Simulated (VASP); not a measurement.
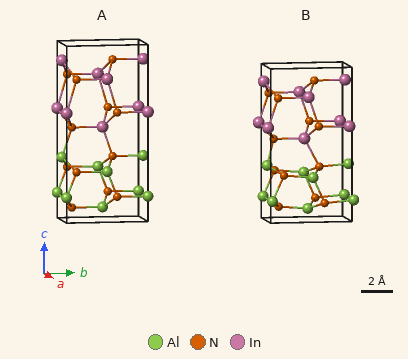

Two geometries of an interface cell of composition AlInN2, drawn at one scale. One is the start of a relaxation, the other its converged end. The picture is a ball-and-stick view of the cell of the calculation, seen slightly off an axis.

Level of theory: Kohn-Sham DFT of a periodic cell, LDA, VASP PAW LDA potentials, recommended in VASP. (plane-wave cutoff 220 eV; k-point mesh 3 × 2 × 1; occupations gaussian; smearing width 0.05 eV; no spin polarisation)

**Which one is relaxed?**

Structure B is the relaxed one. The run lets the atoms and part of the cell move. The largest moves relative to the cell, 0.31 Å, are those of N atoms. Largest moves by element: N 0.31 Å, In 0.17 Å, Al 0.13 Å. Cell: a unchanged at 3.332 Å, b unchanged at 5.398 Å, c 11.606 → 10.113 Å (−12.9 %). Volume −12.9 %. Some distances before and after: In–N 2.303 → 2.036 Å, Al–N 2.043 → 1.784 Å, Al–N 2.041 → 1.943 Å, In–N 2.104 → 2.017 Å. Bond angles that change, for instance: Al–N–In 106.9° → 93.8°, Al–N–Al 105.6° → 93.9°, N–Al–N 105.6° → 95.5°. After 36 geometry steps the energy has fallen by 6.299 eV per cell of the calculation. The largest force component goes from 2.3 to 0.011 eV/Å. Pressure: −58.03 GPa at the start and −29.26 GPa at the end. At step 1 the optimiser overshot: the energy rose above the start, and later steps came back. The volume changes by over a tenth within one run on a fixed set of plane waves, so the end point should be relaxed again from the new cell.

The LDA cell relaxation behind this (16 atoms in its input) took 1.8 min of wall time on 8 MPI ranks of AMD EPYC 7R13 (Zen 3). The command was `mpirun -np 8 vasp_std > vasp.out`. The host was shared, so the time is rough.

A second look at the settings:

A setting needs another look in the VASP run above. ENCUT = 220 eV lies below the default cutoff (ENMAX) of the N potential. An incomplete basis shows most in the stress, where it acts as a false pressure (Pulay stress), and so also in a relaxed cell. The usual choice for stresses is about 1.3 times the largest ENMAX.

So the calculation was run again with this line in the INCAR, and nothing else changed:

```
ENCUT = 520
```

|  | first run | second run |
| --- | --- | --- |
| relaxed volume per atom (Å³) | 11.37 | 12.83 |
| relaxed length of the third cell vector (Å) | 10.113 | 11.415 |

With the change the relaxed volume per atom grows by 1.46 Å³ (13 %). As far as this setting goes, the second run's values are the better ones. The other settings and the input cell are as before, and weren't tested. The table's cell vectors are those of the input file, which needn't be the axes named or drawn above. Both runs hold part of the cell fixed (LATTICE_CONSTRAINTS).

Both runs used VASP 6.6.1, the later one in a build with local bug fixes that don't change this comparison. The second took 12 min on one core of an Intel Xeon 6975P-C, on a shared host.
